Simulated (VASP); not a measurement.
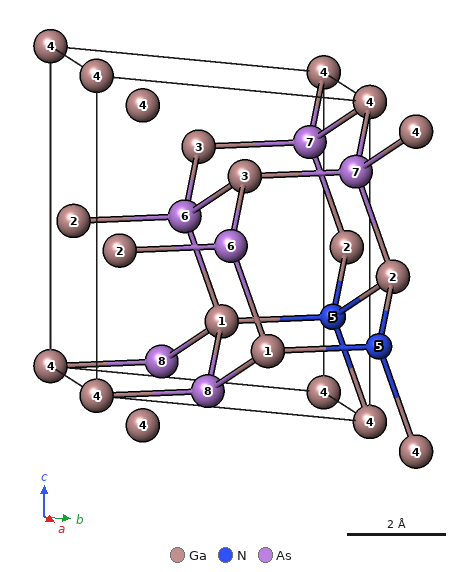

This is the input geometry for a relaxation of crystalline Ga₄As₃N (a generated structure, set up in Cm). A ball-and-stick model of the cell of the calculation, repeated 2 × 1 × 1 with one cell outlined, seen slightly off an axis.

The run lets cell and atoms move.

All numbers below come from Kohn-Sham DFT of a periodic cell, PBEsol, VASP PAW PBE potentials, recommended in VASP 6.6.1.

Input file:
```
PREC = Accurate
ENCUT = 200
EDIFF = 1E-6
ISMEAR = 0
SIGMA = 0.02
LREAL = False
LASPH = True
NELM = 60
ALGO = Normal
ISIF = 3
LWAVE = False
LCHARG = False
GGA = PS
IBRION = 2
NSW = 60
EDIFFG = -0.01
KPAR = 2
```

Command:
```bash
cat potpaw_PBE.64/Ga_d/POTCAR potpaw_PBE.64/N/POTCAR potpaw_PBE.64/As/POTCAR > POTCAR
mpirun -np 2 vasp_std > vasp.out
```

The structure:
```
Ga N As
1.0
     0.00000   -2.71969   -2.71969
     2.71969    5.43939   -2.71969
     5.43939   -2.71969    2.71969
Ga N As
4 1 3
Direct
  0.75000 0.50000 0.25000
  0.50000 0.00000 0.50000
  0.25000 0.50000 0.75000
  0.00000 0.00000 0.00000
  0.93750 0.87500 0.31250
  0.68750 0.37500 0.56250
  0.43750 0.87500 0.81250
  0.18750 0.37500 0.06250
```

Predict the outcome.

The largest move relative to the cell is that of Ga1, 0.37 Å roughly along [1 2 0]. By element the largest moves are Ga 0.37 Å, As 0.15 Å, N 0.06 Å. Cell: a 3.846 → 3.597 Å (−6.5 %), b 6.662 → 6.231 Å (−6.5 %), c 6.662 → 6.233 Å (−6.4 %), α 99.6° → 100.1°. Volume −18.3 %. Near-neighbour distances that change, for instance: Ga1–N5 2.355 → 1.885 Å, Ga4–N5 2.355 → 1.922 Å, Ga2–N5 2.355 → 2.010 Å, Ga3–As8 2.355 → 2.252 Å. Bond angles that change, for instance: Ga2–N5–Ga2 109.5° → 126.9°, N5–Ga2–N5 109.5° → 126.9°, As6–Ga1–As8 109.5° → 95.4°. The space group stays Cm (No. 8). The energy falls by 732 meV per atom in 36 geometry steps. Largest force component: 3.2 eV/Å at the start, 0.008 eV/Å at the end. The pressure goes from −40.19 to −0.02 GPa. At step 1 the optimiser overshot: the energy rose above the start, and later steps came back. The volume changes by over a tenth within one run on a fixed set of plane waves, so the end point should be relaxed again from the new cell.

History of the run:

```
step  E − E(0), meV/atom  largest force component, eV/Å  pressure, GPa  volume, Å³/atom
   0                0.00                         3.1683         -40.19           20.117
   1             5609.31                        11.0159         407.70            8.710
   2             -410.47                         4.7191          -3.65           17.166
   3             -418.66                         4.8694           0.94           16.843
   4             -419.37                         4.9370           2.93           16.705
   5             -649.59                         1.5437           3.87           16.345
   6             -684.78                         2.2342           6.04           16.148
   7             -681.65                         0.7012         -13.20           17.413
   8             -713.65                         1.3165          -3.77           16.748
   9             -727.97                         0.2814           1.86           16.306
  10             -728.83                         0.2506           0.78           16.390
  11             -729.70                         0.1709          -0.98           16.498
  13             -730.45                         0.1354           0.27           16.413
  14             -730.49                         0.1378           0.53           16.397
  15             -731.02                         0.1233          -0.13           16.439
  17             -731.60                         0.0951          -0.10           16.440
  18             -731.77                         0.0889           0.29           16.415
  20             -731.96                         0.0622          -0.13           16.443
  21             -731.97                         0.0680          -0.24           16.450
  22             -732.04                         0.0347           0.12           16.430
  24             -732.08                         0.0219          -0.09           16.439
  25             -732.08                         0.0216          -0.09           16.440
  26             -732.08                         0.0209          -0.12           16.442
  28             -732.08                         0.0143           0.00           16.435
  29             -732.08                         0.0130           0.04           16.434
  31             -732.09                         0.0106          -0.02           16.436
  32             -732.09                         0.0136          -0.02           16.437
  33             -732.09                         0.0107           0.06           16.434
  35             -732.09                         0.0110           0.06           16.433
  36             -732.09                         0.0080          -0.02           16.436
```

After the run, drawn alike:

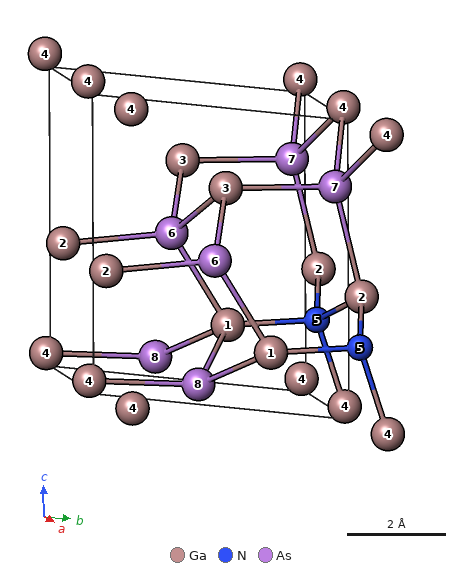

Timing: the PBEsol cell relaxation behind this (8 atoms in its input) took 20 min of wall time on 2 MPI ranks of AMD EPYC 7R13 (Zen 3). The host was shared, so the time is rough.

Checking the settings:

A setting needs another look in the VASP run above. ENCUT = 200 eV lies below the default cutoff (ENMAX) of the N potential. An incomplete basis shows most in the stress, where it acts as a false pressure (Pulay stress), and so also in a relaxed cell. The usual choice for stresses is about 1.3 times the largest ENMAX.

So the calculation was run again with this line in the INCAR, all else as before:

```
ENCUT = 520
```

|  | first run | second run |
| --- | --- | --- |
| relaxed volume per atom (Å³) | 16.44 | 19.42 |
| relaxed length of the first cell vector (Å) | 3.597 | 3.805 |
| relaxed length of the second cell vector (Å) | 6.231 | 6.568 |
| relaxed length of the third cell vector (Å) | 6.233 | 6.604 |

With the change the relaxed volume per atom grows by 2.98 Å³ (18 %). As far as this setting goes, the second run's values are the better ones. The other settings and the input cell are as before, and weren't tested. The table's cell vectors are those of the input file, which needn't be the axes named or drawn above.

Both runs used VASP 6.6.1, the later one in a build with local bug fixes that don't change this comparison. The second took 131 min on one core of an Intel Xeon Platinum 8375C, on a shared host.
